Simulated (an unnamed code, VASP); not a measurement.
# Cross-check of Zr2CO2 between VASP and the unnamed code

Aim: how closely do two programs agree when they are given the same cell, functional and k mesh? The cell is taken from a series of runs on this material, whose earlier steps may have relaxed or scaled it; both programs get it as it stands.

Main program and level: unnamed code; plane waves, with VASP 6.6.1 beside it; G0W0 gap at PBE.

## 1. Set-up

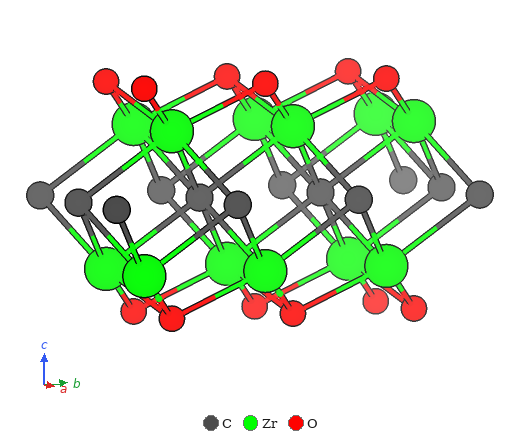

Start, viewed from the side, with the c axis up; carbon dark grey, zirconium green, oxygen red. 2×3×1 cells are drawn. Some periodic images of atoms are drawn too.

The cell holds 5 atoms: 1 C, 2 Zr and 2 O. Its edges and angles: a = 3.292 Å, b = 3.292 Å, c = 32.500 Å, α = 90.0°, β = 90.0°, γ = 120.0°. Vacuum lies along c.

## 2. VASP: G0W0 gap, PBE

Quasiparticle shifts depend on high empty states and on the cores, so they are the hardest test of two PAW sets.

Lines of VASP's logs that name or quote its potential files are left out.

INCAR reads:

```
SYSTEM = Zr2CO2
PREC = Accurate
ENCUT = 440
ISMEAR = 0
SIGMA = 0.01
LREAL = .FALSE.
GGA = PE
NBANDS = 133
LASPH = .TRUE.
ALGO = EVGW0
NELMGW = 1
ENCUTGW = 30
NOMEGA = 64
PRECFOCK = Fast
NBANDSGW = 28
LWAVE = .FALSE.
LCHARG = .FALSE.
```

POSCAR reads:

```
Zr2CO2
1.0
    3.2917519878      0.0000000000      0.0000000000
   -1.6458759939      2.8507408444      0.0000000000
    0.0000000000      0.0000000000     32.5000000000
C Zr O
1 2 2
Direct
    0.0000000000      0.0000000000      0.5000000000
    0.3333333333      0.6666666667      0.5429105821
    0.6666666667      0.3333333333      0.4570894179
    0.6666666667      0.3333333333      0.5713393751
    0.3333333333      0.6666666667      0.4286606249
```

KPOINTS reads:

```
Automatic mesh
0
Gamma
6 6 1
0 0 0
```

Potentials, in the order of the species: C_GW, Zr_sv_GW and O_GW (PBE family, release 64).

The run is started by

```bash
> export OMP_NUM_THREADS=3
> mpirun -np 1 vasp_std
```

Numbers of over 12 decimals in the logs are rounded to 6 here.

The log of the run:

```text
[banner, memory and clock lines left out]
running    1 mpi-ranks, on    1 nodes
 distrk:  each k-point on    1 cores,    1 groups
 distr:  one band on    1 cores,    1 groups
 Offloading initialized ...    1 GPUs detected
 POSCAR found type information on POSCAR C ZrO
 POSCAR found :  3 types and       5 ions
|                                                                             |
|           W    W    AA    RRRRR   N    N  II  N    N   GGGG   !!!           |
|           W    W   A  A   R    R  NN   N  II  NN   N  G    G  !!!           |
|           W    W  A    A  R    R  N N  N  II  N N  N  G       !!!           |
|           W WW W  AAAAAA  RRRRR   N  N N  II  N  N N  G  GGG   !            |
|           WW  WW  A    A  R   R   N   NN  II  N   NN  G    G                |
|           W    W  A    A  R    R  N    N  II  N    N   GGGG   !!!           |
|                                                                             |
|     The default for ENCUTGWSOFT is different in this version of VASP.       |
|     please manually set ENCUTGWSOFT =30 in the INCAR file.                  |
|                                                                             |

 LDA part: xc-table for (Slater+PW92), standard interpolation
 found WAVECAR, reading the header
 POSCAR, INCAR and KPOINTS ok, starting setup
 FFT: planning ... GRIDC
 FFT: planning ... GRID_SOFT
 FFT: planning ... GRID
 reading WAVECAR
 the WAVECAR file was read successfully
 initial charge from wavefunction

 The Fermi energy was updated, please check that it is located mid-gap
 values below the HOMO (VB) or above the LUMO (CB) will cause erroneous energies
 E-fermi :  -2.1367

 calculate exact exchange contribution
 the WAVEDER file was read successfully
|                                                                             |
|           W    W    AA    RRRRR   N    N  II  N    N   GGGG   !!!           |
|           W    W   A  A   R    R  NN   N  II  NN   N  G    G  !!!           |
|           W    W  A    A  R    R  N N  N  II  N N  N  G       !!!           |
|           W WW W  AAAAAA  RRRRR   N  N N  II  N  N N  G  GGG   !            |
|           WW  WW  A    A  R   R   N   NN  II  N   NN  G    G                |
|           W    W  A    A  R    R  N    N  II  N    N   GGGG   !!!           |
|                                                                             |
|     Automatic setting of frequency mesh for GW failed. Frequency mesh       |
|     properly not suitable for determining QP energies. Consider             |
|     increasing number of kpoints.                                           |
|                                                                             |

energies w=
    0.000    0.000    0.515    0.000    1.030    0.000    1.542    0.000
    2.051    0.000    2.556    0.000    3.056    0.000    3.552    0.000
    4.041    0.000    4.524    0.000    5.001    0.000    5.472    0.000
    5.936    0.000    6.394    0.000    6.847    0.000    7.294    0.000
    7.737    0.000    8.175    0.000    8.609    0.000    9.041    0.000
    9.470    0.000    9.898    0.000   10.325    0.000   10.753    0.000
   11.181    0.000   11.612    0.000   12.045    0.000   12.483    0.000
   12.926    0.000   13.375    0.000   13.832    0.000   14.298    0.000
   14.775    0.000   15.265    0.000   15.768    0.000   16.287    0.000
   16.825    0.000   17.384    0.000   17.966    0.000   18.576    0.000
   19.215    0.000   19.889    0.000   20.602    0.000   21.360    0.000
   22.168    0.000   23.035    0.000   23.968    0.000   24.979    0.000
   26.079    0.000   27.284    0.000   28.611    0.000   30.084    0.000
   31.729    0.000   33.582    0.000   35.688    0.000   38.105    0.000
   40.910    0.000   44.205    0.000   48.133    0.000   52.898    0.000
   58.796    0.000   66.282    0.000   76.089    0.000   89.478    0.000
 responsefunction array rank=     131
 LDA part: xc-table for (Slater+PW92), standard interpolation

 allocating  64 responsefunctions rank=   131
 shmem allocating  64 responsefunctions rank=   131
 response function shared by NCSHMEM nodes    1
 Doing            64  frequencies on each core in blocks of            64
NQ=   1    0.0000    0.0000    0.0000,
|.........|.........|.........|.........|.........|.........|.........|.........
 performed        214000 updates of chi_q(r,r)
 total number of BLAS operations         29.50 Gflops
NQ=   2    0.1667    0.0000    0.0000,
|.........|.........|.........|.........|.........|.........|.........|.........
 performed        600000 updates of chi_q(r,r)
 total number of BLAS operations         80.91 Gflops
NQ=   3    0.3333    0.0000    0.0000,
|.........|.........|.........|.........|.........|.........|.........|.........
 performed        986000 updates of chi_q(r,r)
 total number of BLAS operations        121.05 Gflops
NQ=   4    0.5000    0.0000    0.0000,
|.........|.........|.........|.........|.........|.........|.........|.........
 performed       1275000 updates of chi_q(r,r)
 total number of BLAS operations        142.39 Gflops
NQ=   5    0.1667    0.1667    0.0000,
|.........|.........|.........|.........|.........|.........|.........|.........
 performed       1661000 updates of chi_q(r,r)
 total number of BLAS operations        186.13 Gflops
NQ=   6    0.3333    0.1667    0.0000,
|.........|.........|.........|.........|.........|.........|.........|.........
 performed       2091000 updates of chi_q(r,r)
 total number of BLAS operations        222.70 Gflops
NQ=   7    0.3333    0.3333    0.0000,
|.........|.........|.........|.........|.........|.........|.........|.........
 performed       2343000 updates of chi_q(r,r)
 total number of BLAS operations        248.91 Gflops
 resolving degeneracies of screened two electron integrals

 calculate QP shifts <psi_nk| G(iteration)W_0 |psi_nk>: iteration 1
 entering main loop
```

Parts of OUTCAR (step 2):

```text
ion  position               nearest neighbor table
   1  0.000  0.000  0.500-   2 2.36   3 2.36   3 2.36   2 2.36   3 2.36   2 2.36
   2  0.333  0.667  0.543-   4 2.11   4 2.11   4 2.11   1 2.36   1 2.36   1 2.36
   3  0.667  0.333  0.457-   5 2.11   5 2.11   5 2.11   1 2.36   1 2.36   1 2.36
   4  0.667  0.333  0.571-   2 2.11   2 2.11   2 2.11
   5  0.333  0.667  0.429-   3 2.11   3 2.11   3 2.11

  LATTYP: Found a hexagonal cell.
 ALAT       =     3.2917519878
 C/A-ratio  =     9.8731618058

 Subroutine GETGRP returns: Found 12 space group operations
 (whereof 12 operations were pure point group operations)

The static configuration has the point symmetry D_3d.

 Found      7 irreducible k-points:

   k-points           NKPTS =      7   k-points in BZ     NKDIM =     36   number of bands    NBANDS=    133

   dimension x,y,z NGX =    24 NGY =   24 NGZ =  224
   dimension x,y,z NGXF=    48 NGYF=   48 NGZF=  448

   ENCUT  =  440.0 eV  32.34 Ry    5.69 a.u.   5.63  5.63 55.59*2*pi/ulx,y,z

   NELECT =      40.0000    total number of electrons

  energy-cutoff  :      440.00
  volume of cell :      304.98
      direct lattice vectors                 reciprocal lattice vectors
     3.291751988  0.000000000  0.000000000     0.303789594  0.175393004 -0.000000000
    -1.645875994  2.850740844  0.000000000     0.000000000  0.350786008  0.000000000
     0.000000000  0.000000000 32.500000000     0.000000000 -0.000000000  0.030769231

 k-points in reciprocal lattice and weights: Automatic mesh
   0.00000000  0.00000000  0.00000000       0.028
   0.16666667  0.00000000  0.00000000       0.167
   0.33333333  0.00000000  0.00000000       0.167
   0.50000000  0.00000000  0.00000000       0.083
   0.16666667  0.16666667  0.00000000       0.167
   0.33333333  0.16666667  0.00000000       0.333
   0.33333333  0.33333333  0.00000000       0.056

 E-fermi :  -2.1367

 QP shifts <psi_nk| G(iteration)W_0 |psi_nk>: iteration 1
 for sc-GW calculations column KS-energies equals QP-energies in previous step
 and V_xc(KS)=  KS-energies - (<T + V_ion + V_H > + <T+V_H+V_ion>^1  + <V_x>^1)
 k-point   1 :       0.0000    0.0000    0.0000
  band No.  KS-energies  QP-energies   sigma(KS)   V_xc(KS)     V^pw_x(r,r')   Z            occupation Imag(sigma)
    ...
     17      -6.7742      -7.4496     -17.5981     -16.6750     -21.9350       0.7318       2.0000       0.3482
     18      -3.8037      -4.0134     -15.2104     -14.9403     -17.8589       0.7761       2.0000       0.1610
     19      -2.6076      -2.4322     -15.6070     -15.8297     -17.6967       0.7872       2.0000       0.1108
     20      -2.6076      -2.4322     -15.6070     -15.8297     -17.6967       0.7872       2.0000       0.1108
     21      -0.7527       1.0066     -12.2846     -14.5049      -8.8356       0.7924       0.0000      -0.1633
     22      -0.7527       1.0066     -12.2846     -14.5049      -8.8356       0.7924       0.0000      -0.1633
     23      -0.3299       1.2395     -12.5223     -14.5045      -9.3120       0.7918       0.0000      -0.1675
     24       0.6686       2.6346     -12.6917     -15.2297      -8.5000       0.7746       0.0000      -0.2406
    ...

 k-point   2 :       0.1667    0.0000    0.0000
  band No.  KS-energies  QP-energies   sigma(KS)   V_xc(KS)     V^pw_x(r,r')   Z            occupation Imag(sigma)
    ...
     17      -6.4260      -7.0523     -18.3733     -17.5218     -22.7049       0.7356       2.0000       0.3166
     18      -4.1441      -4.1195     -14.3152     -14.3468     -16.4599       0.7775       2.0000       0.1531
     19      -3.5176      -3.6475     -16.2797     -16.1124     -19.0676       0.7764       2.0000       0.1543
     20      -3.2972      -3.1299     -14.8034     -15.0170     -16.7128       0.7832       2.0000       0.1177
     21      -1.0823       0.5025     -12.4753     -14.4664      -9.3565       0.7960       0.0000      -0.1491
     22       0.0983       1.9173     -12.8323     -15.1502      -9.2626       0.7847       0.0000      -0.1947
     23       0.2168       1.9634     -12.3843     -14.5995      -8.9490       0.7884       0.0000      -0.1851
     24       0.9608       2.9563     -12.7996     -15.3732      -8.7912       0.7754       0.0000      -0.2339
    ...

 k-point   3 :       0.3333    0.0000    0.0000
  band No.  KS-energies  QP-energies   sigma(KS)   V_xc(KS)     V^pw_x(r,r')   Z            occupation Imag(sigma)
    ...
     17      -6.3624      -7.0156     -18.4950     -17.6065     -22.8508       0.7352       2.0000       0.3035
     18      -5.0955      -5.2837     -15.3247     -15.0776     -18.3439       0.7618       2.0000       0.2156
     19      -3.9479      -4.0132     -15.6341     -15.5496     -18.3637       0.7733       2.0000       0.1636
     20      -3.6923      -3.5797     -14.7524     -14.8970     -16.9847       0.7787       2.0000       0.1375
     21      -1.4869      -0.0533     -13.1276     -14.9282     -10.4980       0.7961       0.0000      -0.1272
     22       0.6878       2.4789     -12.5270     -14.8314      -8.6002       0.7773       0.0000      -0.2270
     23       0.9429       2.9321     -12.6659     -15.2212      -8.5983       0.7785       0.0000      -0.2352
     24       1.4376       3.3046     -13.0694     -15.4889      -9.2030       0.7717       0.0000      -0.2537
    ...

 k-point   4 :       0.5000    0.0000    0.0000
  band No.  KS-energies  QP-energies   sigma(KS)   V_xc(KS)     V^pw_x(r,r')   Z            occupation Imag(sigma)
    ...
     17      -6.0550      -6.7171     -18.9482     -18.0509     -23.3326       0.7379       2.0000       0.2792
     18      -5.4334      -5.5578     -14.5399     -14.3761     -17.7144       0.7593       2.0000       0.2414
     19      -3.9469      -4.0382     -15.8411     -15.7229     -18.7161       0.7723       2.0000       0.1666
     20      -3.6172      -3.5434     -15.1504     -15.2451     -17.5733       0.7787       2.0000       0.1402
     21      -1.6657      -0.2940     -13.3215     -15.0450     -10.8476       0.7959       0.0000      -0.1192
     22       0.5696       2.3414     -12.5581     -14.8396      -8.6129       0.7766       0.0000      -0.2277
     23       1.3935       3.2929     -12.7990     -15.2669      -8.6574       0.7696       0.0000      -0.2520
     24       1.7384       3.6512     -12.5925     -15.0767      -8.4725       0.7700       0.0000      -0.2679
    ...

[... 3 further parts left out ...]
```

## Going back to the frequency grid

One thing was left open. The log of VASP's run of step 2 says:

```text
 -----------------------------------------------------------------------------
|                                                                             |
|           W    W    AA    RRRRR   N    N  II  N    N   GGGG   !!!           |
|           W    W   A  A   R    R  NN   N  II  NN   N  G    G  !!!           |
|           W    W  A    A  R    R  N N  N  II  N N  N  G       !!!           |
|           W WW W  AAAAAA  RRRRR   N  N N  II  N  N N  G  GGG   !            |
|           WW  WW  A    A  R   R   N   NN  II  N   NN  G    G                |
|           W    W  A    A  R    R  N    N  II  N    N   GGGG   !!!           |
|                                                                             |
|     Automatic setting of frequency mesh for GW failed. Frequency mesh       |
|     properly not suitable for determining QP energies. Consider             |
|     increasing number of kpoints.                                           |
|                                                                             |
 -----------------------------------------------------------------------------
```

NOMEGA = 64 has to cover frequencies up to 89 eV, and near 10 eV its points are 0.43 eV apart. Its first step, 0.52 eV, is too large beside a starting gap of 0.94 eV. The warning suggests more k points, but the grid itself can be refined on the same mesh. A coarse grid also brings a wide broadening, because the default CSHIFT goes as OMEGAMAX/NOMEGA, and that shifts the quasiparticle levels.

The rerun takes more frequencies, sets the end of the grid's dense part (OMEGAMAX), and fixes CSHIFT so that grid and broadening can be tested one at a time. After a fresh ground state and empty bands, the GW step runs with these changes:

```diff
-NOMEGA = 64
+NOMEGA = 384
+KPAR = 2
+MAXMEM = 1400
+OMEGAMAX = 30
+CSHIFT = 0.2
```

MAXMEM only caps each rank's memory and KPAR shares the k points among the ranks. Started by `mpirun -np 14 vasp_std`, it gives these band edges in OUTCAR:

```text
 k-point   1 :       0.0000    0.0000    0.0000
  band No.  KS-energies  QP-energies   sigma(KS)   V_xc(KS)     V^pw_x(r,r')   Z            occupation Imag(sigma)
    ...
     20      -2.6076      -2.3662     -15.5215     -15.8297     -17.6967       0.7833       2.0000       0.0257
    ...
 k-point   4 :       0.5000    0.0000    0.0000
  band No.  KS-energies  QP-energies   sigma(KS)   V_xc(KS)     V^pw_x(r,r')   Z            occupation Imag(sigma)
    ...
     21      -1.6657      -0.3869     -13.4143     -15.0450     -10.8476       0.7842       0.0000      -0.0349
```

One finer run alone wouldn't show convergence, so it is part of a series:

| run | NOMEGA | OMEGAMAX (eV) | CSHIFT (eV) | spacing near 10 eV (eV) | grid warning | gap (eV) |
| --- | --- | --- | --- | --- | --- | --- |
| first run | 64 | default | default | 0.43 | yes | 2.138 |
| the same again | 64 | default | default | 0.43 | yes | 2.138 |
| test | 192 | 30 | 0.4 | 0.27 | no | 2.019 |
| test | 192 | 30 | 0.2 | 0.27 | no | 1.971 |
| rerun | 384 | 30 | 0.2 | 0.13 | no | 1.979 |
| test | 384 | 30 | 0.1 | 0.13 | no | 1.962 |

Doubling the grid from 192 to 384 points moves the gap by 9 meV, and the warning is gone. Halving the broadening from 0.4 to 0.2 eV moves it by 48 meV, and halving it again by 18 meV. That leaves about 0.05 eV of doubt from the frequency integration. Differences are taken before rounding. The first run was on 1 × NVIDIA H100 80GB HBM3 (shared with other runs) with 1 MPI rank × 3 threads of AMD EPYC 7R13 (Zen 3), shared host. The new runs used another build of VASP 6.6.1, on 14 MPI ranks of AMD EPYC (Zen 4) in a virtual machine, shared host.

The quasiparticle gap on this mesh is 1.98 eV, not 2.14 eV: the first grid put it 0.16 eV (8 %) too high. The smallest direct gap goes from 3.25 to 3.09 eV. Anything else that rests on VASP's first quasiparticle levels still carries the first grid's error. Convergence in the bands, the response cutoff and the k mesh is a separate matter, which this test doesn't settle.

(Continued in part 2 of 2.)

[Lines on the potential files, build, host, timing and source positions are cut from VASP's logs without a mark.]

[Logs are printed without paths, hosts, clocks, repeated set-up lines and the standing remarks that a program may print on its own settings, such as how far it seeks lower states.]

[Hosts, paths, dates, database ids (printed as entryN), source tags and the programs' standing remarks are cut or masked in the printed files.]
